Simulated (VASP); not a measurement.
# CdTe: band edges, masses and strain, part 7 of 7

Wanted: where the band edges of CdTe lie, how heavy the carriers are and how strain moves the gap. The start is a cell from a database of measured crystal structures.

VASP 6.6.1, plane waves and PAW; the level of theory is named at each step.

So far, least gap on mesh and path (eV): step 3 (bands on a dense mesh, LDA) 0.652; step 5 (bands with spin-orbit coupling, LDA, spin-orbit coupling) 0.373; step 8 (bands on the mesh of the strain series, LDA) 0.652; step 10 (bands of the strained cell, strain hydrostatic -0.5 %, LDA) 0.699; step 12 (bands of the strained cell, strain hydrostatic 0.5 %, LDA) 0.606.

The database entry behind the starting cell differs from later determinations by our own check (an axis about 1.1 % short against later determinations), so it need not match the best structure at ambient conditions.

## 16. Bands of the strained cell, strain along x 0.5 %

Level of this step: LDA; plane waves and PAW (Cd, Te) (VASP).

INCAR reads:

```
SYSTEM = CdTe
PREC = Accurate
ENCUT = 400
EDIFF = 1E-06
NELM = 100
ISMEAR = 0
SIGMA = 0.02
LREAL = .FALSE.
ALGO = Normal
GGA = CA
NBANDS = 21
LORBIT = 11
LWAVE = .FALSE.
LCHARG = .FALSE.
KPAR = 4
ISIF = 2
```

POSCAR reads:

```
CdTe
1.0
    0.0000000000      3.2050000000      3.2050000000
    3.2210250000      0.0000000000      3.2050000000
    3.2210250000      3.2050000000      0.0000000000
Cd Te
1 1
Direct
    0.0000000000      0.0000000000      0.0000000000
    0.2500000000      0.2500000000      0.2500000000
```

KPOINTS reads:

```
Automatic mesh
0
Gamma
8 8 8
0 0 0
```

KPOINTS_OPT reads:

```
Line mode
16
Line-mode
Reciprocal
  0.00000000   0.00000000   0.00000000 GAMMA
 -0.50000000  -0.50000000   0.00000000 X

 -0.50000000  -0.50000000   0.00000000 X
 -0.74751863  -0.50000000  -0.24751863 Y

 -0.74751863  -0.50000000  -0.24751863 Y
 -0.74751863  -0.37375931  -0.37375931 S

 -0.74751863  -0.37375931  -0.37375931 S
  0.00000000   0.00000000   0.00000000 GAMMA

  0.00000000   0.00000000   0.00000000 GAMMA
  0.00000000   0.50000000   0.50000000 Z

  0.00000000   0.50000000   0.50000000 Z
 -0.25248137   0.37375931   0.37375931 S1

 -0.25248137   0.37375931   0.37375931 S1
 -0.50000000   0.00000000   0.00000000 N

 -0.50000000   0.00000000   0.00000000 N
 -0.50000000  -0.25000000   0.25000000 P

 -0.50000000  -0.25000000   0.25000000 P
 -0.25248137   0.24751863   0.50000000 Y1

 -0.25248137   0.24751863   0.50000000 Y1
  0.00000000   0.50000000   0.50000000 Z

 -0.50000000  -0.50000000   0.00000000 X
 -0.50000000  -0.25000000   0.25000000 P
```

Potentials, in the order of the species: Cd and Te (LDA family, release 64).

Started as:

```sh
> mpirun -np 4 vasp_std
```

Log:

```text
[... set-up lines as in an earlier step ...]
 entering main loop
       N       E                     dE             d eps       ncg     rms          rms(c)
DAV:   1     0.913516347319E+02    0.91352E+02   -0.68883E+03  2558   0.596E+02
DAV:   2    -0.269137264858E+01   -0.94043E+02   -0.88827E+02  2857   0.182E+02
DAV:   3    -0.625836282783E+01   -0.35670E+01   -0.35513E+01  2986   0.360E+01
DAV:   4    -0.629196740234E+01   -0.33605E-01   -0.33600E-01  3261   0.317E+00
[...]
DAV:  10    -0.604929288306E+01    0.84468E-05   -0.74393E-05  2828   0.771E-02    0.474E-02
DAV:  11    -0.604929605737E+01   -0.31743E-05   -0.19890E-05  2934   0.325E-02    0.308E-02
DAV:  12    -0.604929544609E+01    0.61128E-06   -0.13029E-06  2669   0.107E-02
   1 F= -.60492954E+01 E0= -.60492954E+01  d E =-.281850E-13
 Start KPOINTS_OPT (optional k-point list driver)
k-point batch [1-59\176]
       N       E                     dE             ncg
DAV:   1     0.126082129893E+04   -0.22948E+05     2566
DAV:   2    -0.416800277771E+04   -0.54288E+04     2829
DAV:   3    -0.437411934743E+04   -0.20612E+03     3014
DAV:   4    -0.437600348169E+04   -0.18841E+01     3278
DAV:   5    -0.437601501856E+04   -0.11537E-01     3066
DAV:   6    -0.437601530907E+04   -0.29051E-03     3129
DAV:   7    -0.437601531824E+04   -0.91704E-05     2691
DAV:   8    -0.437601531856E+04   -0.32023E-06     2102
[...]
k-point batch [119-176\176]
       N       E                     dE             ncg
DAV:   1     0.167516917123E+04   -0.28126E+05     2500
DAV:   2    -0.374043831200E+04   -0.54156E+04     2769
DAV:   3    -0.394139740702E+04   -0.20096E+03     2983
DAV:   4    -0.394327015426E+04   -0.18727E+01     3276
DAV:   5    -0.394328008288E+04   -0.99286E-02     3094
DAV:   6    -0.394328030599E+04   -0.22310E-03     3062
DAV:   7    -0.394328031251E+04   -0.65207E-05     2712
DAV:   8    -0.394328031273E+04   -0.22666E-06     2048
```

Run time: 40 s. Hardware: 4 MPI ranks of Intel Xeon Platinum 8488C (Sapphire Rapids), shared host; peak memory 0.87 GiB; 2.6 min of CPU time.

OUTCAR, selected parts (step 16):

```text
  Total       -0.1535484     -0.1151114     -0.1151114      0.0000000      0.0000000     -0.0000000
  in kB       -3.7177124     -2.7870756     -2.7870756      0.0000000      0.0000000     -0.0000000
  external PRESSURE =      -3.0972879 kB  Pullay stress =       0.0000000 kB

 POSITION                                       TOTAL-FORCE (eV/Angst)
 -----------------------------------------------------------------------------------
      0.00000      0.00000      0.00000        -0.000000     -0.000000      0.000000
      1.61051      1.60250      1.60250         0.000000      0.000000     -0.000000
 -----------------------------------------------------------------------------------
    total drift:                                0.000000      0.000001      0.000001

  FREE ENERGIE OF THE ION-ELECTRON SYSTEM (eV)
  ---------------------------------------------------
  free  energy   TOTEN  =        -6.0492954461 eV

  energy  without entropy=       -6.0492954461  energy(sigma->0) =       -6.04929545

[... 2 parts as in an earlier step ...]

[... 1 further part left out ...]
[key lines of the parts left out:]
E-fermi :   2.5163
```

Electronic bands along the path, in eV, zero at the valence-band top; v1 is the highest filled band, c1 the lowest empty one:

| point | v4 | v3 | v2 | v1 | c1 | c2 | c3 | c4 |
| --- | --- | --- | --- | --- | --- | --- | --- | --- |
| Γ | -8.11 | -0.02 | 0.00 | 0.00 | 0.63 | 4.47 | 4.47 | 4.48 |
| X | -7.59 | -4.52 | -2.01 | -2.00 | 2.37 | 2.53 | 8.80 | 9.10 |
| Y | -7.50 | -4.40 | -2.48 | -2.37 | 4.26 | 4.54 | 5.47 | 6.15 |
| S | -7.55 | -4.43 | -2.74 | -1.63 | 2.76 | 4.48 | 7.22 | 7.40 |
| Γ | -8.11 | -0.02 | 0.00 | 0.00 | 0.63 | 4.47 | 4.47 | 4.48 |
| Z | -7.60 | -4.54 | -1.98 | -1.98 | 2.39 | 2.56 | 8.76 | 9.12 |
| S1 | -7.55 | -4.43 | -2.74 | -1.63 | 2.76 | 4.48 | 7.22 | 7.40 |
| N | -7.74 | -4.67 | -0.85 | -0.82 | 1.68 | 5.06 | 5.09 | 6.87 |
| P | -7.50 | -4.40 | -2.48 | -2.37 | 4.23 | 4.52 | 5.41 | 6.10 |
| Y1 | -7.50 | -4.40 | -2.48 | -2.37 | 4.26 | 4.54 | 5.47 | 6.15 |
| Z | -7.60 | -4.54 | -1.98 | -1.98 | 2.39 | 2.56 | 8.76 | 9.12 |
| jump to X | -7.59 | -4.52 | -2.01 | -2.00 | 2.37 | 2.53 | 8.80 | 9.10 |
| P | -7.50 | -4.40 | -2.48 | -2.37 | 4.23 | 4.52 | 5.41 | 6.10 |

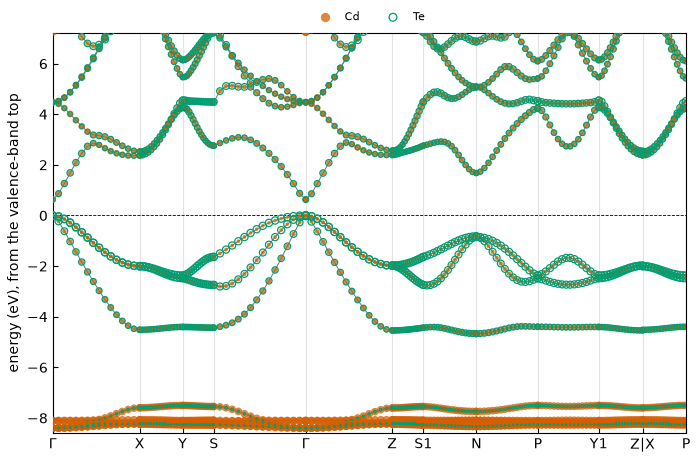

Electronic bands along the path; dots are coloured as in the legend, and their area grows with the weight.

For the least gap on mesh and path, step 8 gave 0.652 eV; this run, with strain along x 0.5 %, gives 0.631 eV.

## 17. Deformation of the gap

This step: gap under strain, LDA; plane waves and PAW (VASP 6.6.1).

The slopes are differences of the gaps above.

This step runs nothing: it gathers the runs above.

Linear strain along the axis, or along all three; slopes differ where strain splits an edge or moves it to another point. Gap under strain:

| strain | gap at -0.5 % (eV) | gap unstrained (eV) | gap at +0.5 % (eV) | slope under compression (eV per unit strain) | slope under tension (eV per unit strain) |
| --- | --- | --- | --- | --- | --- |
| hydrostatic | 0.6985 | 0.6518 | 0.6058 | -9.34 | -9.2 |
| along x | 0.6559 | 0.6518 | 0.6306 | -0.82 | -4.24 |

## 18. Orbitals for bands with HSE06

This step: PBE; plane waves and PAW (Cd, Te) (VASP 6.6.1).

The hybrid starts from PBE orbitals, which saves many expensive cycles.

INCAR reads:

```
SYSTEM = CdTe
PREC = Accurate
ENCUT = 400
EDIFF = 1E-05
NELM = 100
ISMEAR = 0
SIGMA = 0.02
LREAL = .FALSE.
ALGO = Normal
GGA = PE
NBANDS = 15
LORBIT = 11
LWAVE = .TRUE.
LCHARG = .FALSE.
KPAR = 4
```

POSCAR reads:

```
CdTe
1.0
    0.0000000000      3.2050000000      3.2050000000
    3.2050000000      0.0000000000      3.2050000000
    3.2050000000      3.2050000000      0.0000000000
Cd Te
1 1
Direct
    0.0000000000      0.0000000000      0.0000000000
    0.2500000000      0.2500000000      0.2500000000
```

KPOINTS reads:

```
Automatic mesh
0
Gamma
4 4 4
0 0 0
```

Started as:

```sh
> mpirun -np 4 vasp_std
```

Log:

```text
[banner, memory and clock lines left out]
running    4 mpi-ranks, on    1 nodes
 distrk:  each k-point on    1 cores,    4 groups
 distr:  one band on    1 cores,    1 groups

 POSCAR found type information on POSCAR CdTe
 POSCAR found :  2 types and       2 ions
|                                                                             |
|               ----> ADVICE to this user running VASP <----                  |
|                                                                             |
|     You enforced a specific xc type in the INCAR file but a different       |
|     [... a line on the potential file left out ...]
|     I HOPE YOU KNOW WHAT YOU ARE DOING!                                     |
|                                                                             |

 LDA part: xc-table for (Slater+PW92), standard interpolation
 POSCAR, INCAR and KPOINTS ok, starting setup
 FFT: planning ... GRIDC
 FFT: planning ... GRID_SOFT
 FFT: planning ... GRID
 WAVECAR not read
 entering main loop
       N       E                     dE             d eps       ncg     rms          rms(c)
DAV:   1     0.912134342168E+02    0.91213E+02   -0.73986E+03   256   0.858E+02
DAV:   2    -0.158208816338E+01   -0.92796E+02   -0.89714E+02   282   0.233E+02
DAV:   3    -0.481654982622E+01   -0.32345E+01   -0.32312E+01   303   0.460E+01
[... 3 lines left out ...]
DAV:   7    -0.464787727578E+01    0.19286E-01   -0.13336E-01   268   0.249E+00    0.131E+00
DAV:   8    -0.464822100343E+01   -0.34373E-03   -0.13557E-02   254   0.139E+00    0.557E-01
DAV:   9    -0.464853171033E+01   -0.31071E-03   -0.16260E-03   282   0.409E-01    0.752E-02
DAV:  10    -0.464855409112E+01   -0.22381E-04   -0.10289E-04   325   0.138E-01    0.480E-02
DAV:  11    -0.464858071946E+01   -0.26628E-04   -0.36400E-05   254   0.426E-02    0.776E-03
DAV:  12    -0.464858548799E+01   -0.47685E-05   -0.35818E-06   190   0.125E-02
   1 F= -.46485855E+01 E0= -.46485855E+01  d E =-.181598E-26
 writing wavefunctions
```

Elapsed: 4.2 s, on 4 MPI ranks; peak memory 0.62 GiB.

OUTCAR, selected parts (step 18):

```text
   k-points           NKPTS =      8   k-points in BZ     NKDIM =      8   number of bands    NBANDS=     15

   NELECT =      18.0000    total number of electrons

 E-fermi :   2.9288

 k-point     1 :       0.0000    0.0000    0.0000
  band No.  band energies     occupation
    ...
      5      -5.3872      2.00000
      6      -5.3872      2.00000
      7       2.7818      2.00000
      8       2.7818      2.00000
      9       2.7818      2.00000
     10       3.6375      0.00000
     11       7.3388      0.00000
     12       7.3388      0.00000
     13       7.3388      0.00000
     14      10.2843      0.00000
    ...

  Total        1.7194326      1.7194326      1.7194326     -0.0000000      0.0000000     -0.0000000
  in kB       41.8390339     41.8390339     41.8390339     -0.0000000      0.0000000     -0.0000000
  external PRESSURE =      41.8390339 kB  Pullay stress =       0.0000000 kB

 POSITION                                       TOTAL-FORCE (eV/Angst)
 -----------------------------------------------------------------------------------
      0.00000      0.00000      0.00000         0.000000      0.000000      0.000000
      1.60250      1.60250      1.60250        -0.000000     -0.000000     -0.000000
 -----------------------------------------------------------------------------------
    total drift:                               -0.000001     -0.000001     -0.000001

  FREE ENERGIE OF THE ION-ELECTRON SYSTEM (eV)
  ---------------------------------------------------
  free  energy   TOTEN  =        -4.6485854880 eV

  energy  without entropy=       -4.6485854880  energy(sigma->0) =       -4.64858549

[... 6 parts as in an earlier step ...]

[... 10 further parts left out ...]
```

The PAW data sets were made with LDA, a small mismatch for this functional.

A gap read on the k-mesh alone can miss the band edges.

This step gave:

- bands: 15
- irreducible k-points: 8
- symmetry operations: 24
- free energy (TOTEN): -4.649 eV
- Fermi energy: 2.929 eV
- pressure: 4.184 GPa
- gap on the k-mesh: 0.8557 eV
- least direct gap on the k-mesh: 0.8557 eV

At this level the gap is 0.86 eV on the k-mesh of the self-consistent run, which can miss the band edges.

## 19. Bands with HSE06

This step: HSE06; plane waves and PAW (Cd, Te) (VASP 6.6.1).

A quarter of screened exact exchange corrects much of the semilocal gap error; its cost forces a coarser mesh.

INCAR reads:

```
SYSTEM = CdTe
PREC = Accurate
ENCUT = 400
EDIFF = 1E-06
NELM = 100
ISMEAR = 0
SIGMA = 0.02
LREAL = .FALSE.
ALGO = Normal
LHFCALC = .TRUE.
AEXX = 0.25
GGA = PE
HFSCREEN = 0.2
LASPH = .TRUE.
NBANDS = 15
PRECFOCK = Fast
LORBIT = 11
LWAVE = .FALSE.
LCHARG = .FALSE.
KPAR = 4
ISIF = 2
```

POSCAR is that of step 18.

KPOINTS is that of step 18.

KPOINTS_OPT reads:

```
Line mode
8
Line-mode
Reciprocal
  0.00000000   0.00000000   0.00000000 GAMMA
  0.50000000   0.00000000   0.50000000 X

  0.50000000   0.00000000   0.50000000 X
  0.50000000   0.25000000   0.75000000 W

  0.50000000   0.25000000   0.75000000 W
  0.37500000   0.37500000   0.75000000 K

  0.37500000   0.37500000   0.75000000 K
  0.00000000   0.00000000   0.00000000 GAMMA

  0.00000000   0.00000000   0.00000000 GAMMA
  0.50000000   0.50000000   0.50000000 L

  0.50000000   0.50000000   0.50000000 L
  0.62500000   0.25000000   0.62500000 U

  0.62500000   0.25000000   0.62500000 U
  0.50000000   0.25000000   0.75000000 W

  0.50000000   0.25000000   0.75000000 W
  0.50000000   0.50000000   0.50000000 L

  0.50000000   0.50000000   0.50000000 L
  0.37500000   0.37500000   0.75000000 K

  0.62500000   0.25000000   0.62500000 U
  0.50000000   0.00000000   0.50000000 X
```

The WAVECAR or CHGCAR of an earlier step is read.

Started as:

```sh
> mpirun -np 4 vasp_std
```

Log:

```text
[banner, memory and clock lines left out]
running    4 mpi-ranks, on    1 nodes
 distrk:  each k-point on    1 cores,    4 groups
 distr:  one band on    1 cores,    1 groups

 POSCAR found type information on POSCAR CdTe
 POSCAR found :  2 types and       2 ions
 [... a notice as in an earlier step ...]

 LDA part: xc-table for (Slater+PW92), standard interpolation
 found WAVECAR, reading the header
 POSCAR, INCAR and KPOINTS ok, starting setup
 FFT: planning ... GRIDC
 FFT: planning ... GRID_SOFT
 FFT: planning ... GRID
 reading WAVECAR
 the WAVECAR file was read successfully
 initial charge from wavefunction
 entering main loop
       N       E                     dE             d eps       ncg     rms          rms(c)
DAV:   1    -0.597247332709E+01   -0.59725E+01   -0.11497E+00   240   0.824E+00    0.988E+00
DAV:   2    -0.597910061186E+01   -0.66273E-02   -0.51481E-02   268   0.263E+00    0.645E+00
DAV:   3    -0.597831049952E+01    0.79011E-03   -0.36700E-03   339   0.716E-01    0.395E+00
DAV:   4    -0.597807490672E+01    0.23559E-03   -0.29774E-04   289   0.170E-01    0.236E+00
DAV:   5    -0.597800773404E+01    0.67173E-04   -0.63069E-05   268   0.626E-02    0.141E+00
DAV:   6    -0.597799278164E+01    0.14952E-04   -0.16748E-05   275   0.319E-02    0.847E-01
DAV:   7    -0.597799022881E+01    0.25528E-05   -0.25101E-06   228   0.143E-02    0.509E-01
DAV:   8    -0.597799062558E+01   -0.39677E-06   -0.70164E-07   190   0.795E-03
   1 F= -.59779906E+01 E0= -.59779906E+01  d E =-.307375E-18
 Start KPOINTS_OPT (optional k-point list driver)
k-point batch [1-8\80]
       N       E                     dE             ncg
DAV:   1     0.258816542022E+03   -0.17316E+04      256
DAV:   2    -0.664449324147E+03   -0.92327E+03      254
DAV:   3    -0.708304593794E+03   -0.43855E+02      296
DAV:   4    -0.709016982370E+03   -0.71239E+00      352
DAV:   5    -0.709022935558E+03   -0.59532E-02      296
DAV:   6    -0.709023039980E+03   -0.10442E-03      345
DAV:   7    -0.709023043692E+03   -0.37127E-05      226
DAV:   8    -0.709023043872E+03   -0.17947E-06      240
[...]
k-point batch [73-80\80]
       N       E                     dE             ncg
DAV:   1     0.162467216405E+03   -0.38080E+04      248
DAV:   2    -0.722306147197E+03   -0.88477E+03      303
DAV:   3    -0.761258743395E+03   -0.38953E+02      282
DAV:   4    -0.761871045505E+03   -0.61230E+00      374
DAV:   5    -0.761874874086E+03   -0.38286E-02      289
DAV:   6    -0.761874896218E+03   -0.22131E-04      360
DAV:   7    -0.761874896510E+03   -0.29248E-06      225
```

Elapsed: 6.7 min, on 4 MPI ranks; peak memory 1.1 GiB; 27 min of CPU time.

Parts of OUTCAR (step 19):

```text
   k-points           NKPTS =      8   k-points in BZ     NKDIM =     64   number of bands    NBANDS=     15

   NELECT =      18.0000    total number of electrons

  exchange ACFDT corr.  =         0.00000000  see jH, gK, PRB 81, 115126

 E-fermi :   2.3584

 k-point     1 :       0.0000    0.0000    0.0000
  band No.  band energies     occupation
    ...
      5      -7.1978      2.00000
      6      -7.1978      2.00000
      7       2.2400      2.00000
      8       2.2400      2.00000
      9       2.2400      2.00000
     10       3.9298      0.00000
     11       7.7093      0.00000
     12       7.7093      0.00000
     13       7.7093      0.00000
     14      10.8417      0.00000
    ...

  Total        1.2245857      1.2245857      1.2245857      0.0000000     -0.0000000     -0.0000000
  in kB       29.7979006     29.7979006     29.7979006      0.0000000     -0.0000000     -0.0000000
  external PRESSURE =      29.7979006 kB  Pullay stress =       0.0000000 kB

 POSITION                                       TOTAL-FORCE (eV/Angst)
 -----------------------------------------------------------------------------------
      0.00000      0.00000      0.00000        -0.000000     -0.000000     -0.000000
      1.60250      1.60250      1.60250         0.000000      0.000000      0.000000
 -----------------------------------------------------------------------------------
    total drift:                               -0.000007     -0.000002     -0.000010

  FREE ENERGIE OF THE ION-ELECTRON SYSTEM (eV)
  ---------------------------------------------------
  free  energy   TOTEN  =        -5.9779906256 eV

  energy  without entropy=       -5.9779906256  energy(sigma->0) =       -5.97799063

[... 7 parts as in an earlier step ...]

[... 9 further parts left out ...]
```

The k-mesh is coarse for exact exchange; levels may shift by about 0.1 eV on a finer one.

This step gave:

- SCF cycles: 8
- free energy (TOTEN): -5.978 eV
- Fermi energy: 2.358 eV
- pressure: 2.980 GPa
- least gap on mesh and path: 1.690 eV
- least direct gap on mesh and path: 1.690 eV

Electronic bands along the path, in eV, zero at the valence-band top; v1 is the highest filled band, c1 the lowest empty one:

| point | v4 | v3 | v2 | v1 | c1 | c2 | c3 | c4 |
| --- | --- | --- | --- | --- | --- | --- | --- | --- |
| Γ | -9.44 | 0.00 | 0.00 | 0.00 | 1.69 | 5.47 | 5.47 | 5.47 |
| X | -8.76 | -4.77 | -2.12 | -2.12 | 3.22 | 3.48 | 10.21 | 10.57 |
| W | -8.67 | -4.61 | -2.64 | -2.47 | 5.41 | 5.45 | 6.54 | 7.14 |
| K | -8.71 | -4.64 | -2.89 | -1.75 | 3.66 | 5.48 | 8.42 | 8.60 |
| Γ | -9.44 | 0.00 | 0.00 | 0.00 | 1.69 | 5.47 | 5.47 | 5.47 |
| L | -8.96 | -4.94 | -0.88 | -0.88 | 2.68 | 6.06 | 6.06 | 8.03 |
| U | -8.71 | -4.64 | -2.89 | -1.75 | 3.66 | 5.48 | 8.42 | 8.60 |
| W | -8.67 | -4.61 | -2.64 | -2.47 | 5.41 | 5.45 | 6.54 | 7.14 |
| L | -8.96 | -4.94 | -0.88 | -0.88 | 2.68 | 6.06 | 6.06 | 8.03 |
| K | -8.71 | -4.64 | -2.89 | -1.75 | 3.66 | 5.48 | 8.42 | 8.60 |
| jump to U | -8.71 | -4.64 | -2.89 | -1.75 | 3.66 | 5.48 | 8.42 | 8.60 |
| X | -8.76 | -4.77 | -2.12 | -2.12 | 3.22 | 3.48 | 10.21 | 10.57 |

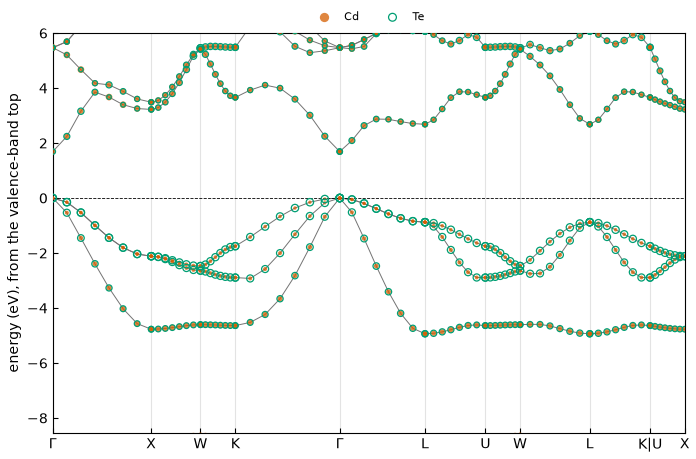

Electronic bands along the path; dots are coloured as in the legend, and their area grows with the weight.

## 20. Results

| Item | Value |
| --- | --- |
| gap, LDA | 0.652 eV |
| gap with spin-orbit coupling | 0.373 eV |
| gap, HSE06 without spin-orbit coupling | 1.69 eV |
| electron masses, over edge bands and x, y, z, with spin-orbit coupling | 0.046 to 0.046 electron masses |
| hole masses, over edge bands and x, y, z, with spin-orbit coupling | 0.052 to 0.42 electron masses |
| mean electronic dielectric constant | 10.6 |

What this shows: In this F-43m structure, which need not be the stable phase, the LDA gap is 0.65 eV and direct. Spin-orbit coupling changes the gap by -0.28 eV. HSE06, on a coarser mesh, gives 1.69 eV, 1.04 eV more. The two step lengths give masses within 19 % of each other; the spread may come from bands that bend away from a parabola or from noise in the tiny energy differences of the short step. The strain series leaves spin-orbit coupling out, which changes how the degenerate top splits under uniaxial strain, so those slopes would differ with it. Stretching all axes by 0.5 % moves the gap by -46 meV. Where a small direct gap sets a mass, a semilocal functional that makes the gap too small makes the mass too light; phonons, excitons and temperature are left out.

## Rerun: too coarse a k mesh for the dielectric tensor

The input and log of the run discussed here aren't shown above.

The dielectric tensor of the phonon run of CdTe at LDA comes from a 10×10×10 mesh. It converges far more slowly with the k mesh than the energy does, because the transitions with the least energy weigh most and often lie in a small part of the zone. VASP doesn't warn of that, so only denser meshes can show it.

The rerun has a denser mesh (without the modes, to save time). Changes to INCAR:

```diff
-KPAR = 4
+KPAR = 8
-IBRION = 8
```

KPOINTS:

```
Automatic mesh
0
Gamma
30 30 30
0 0 0
```

KPAR shares the k points among the ranks. Before and after:

| run | k mesh | ε∞ xx | wall time |
| --- | --- | --- | --- |
| first run | 10×10×10 | 10.569 | 4.3 min |
| the same again | 10×10×10 | 10.569 | 2 min |
| test | 15×15×15 | 9.408 | 3.1 min |
| test | 20×20×20 | 9.193 | 6.9 min |
| rerun | 30×30×30 | 9.121 | 21 min |

The last two rows agree within 0.072 in ε∞, so these results are converged in this setting to about that. The first run was on 4 MPI ranks of Intel Xeon Platinum 8488C (Sapphire Rapids), shared host. The new runs used another build of VASP 6.6.1, on 8 MPI ranks of AMD EPYC (Zen 3) in a virtual machine, shared host.

ε∞ xx goes from 10.569 to 9.121 (-13.7 %). These values supersede the first ones. Other numbers and conclusions above still rest on the first settings, and may be off too.

[Lines on the potential files, build, host, timing and source positions are cut from VASP's logs without a mark.]

[Logs are printed without paths, hosts, clocks, repeated set-up lines and the standing remarks that a program may print on its own settings, such as how far it seeks lower states.]

[Hosts, paths, dates, database ids (printed as entryN), source tags and the programs' standing remarks are cut or masked in the printed files.]

[In band tables of VASP the shares of atoms and orbitals are scaled to a sum of 1 inside the atoms' spheres.]
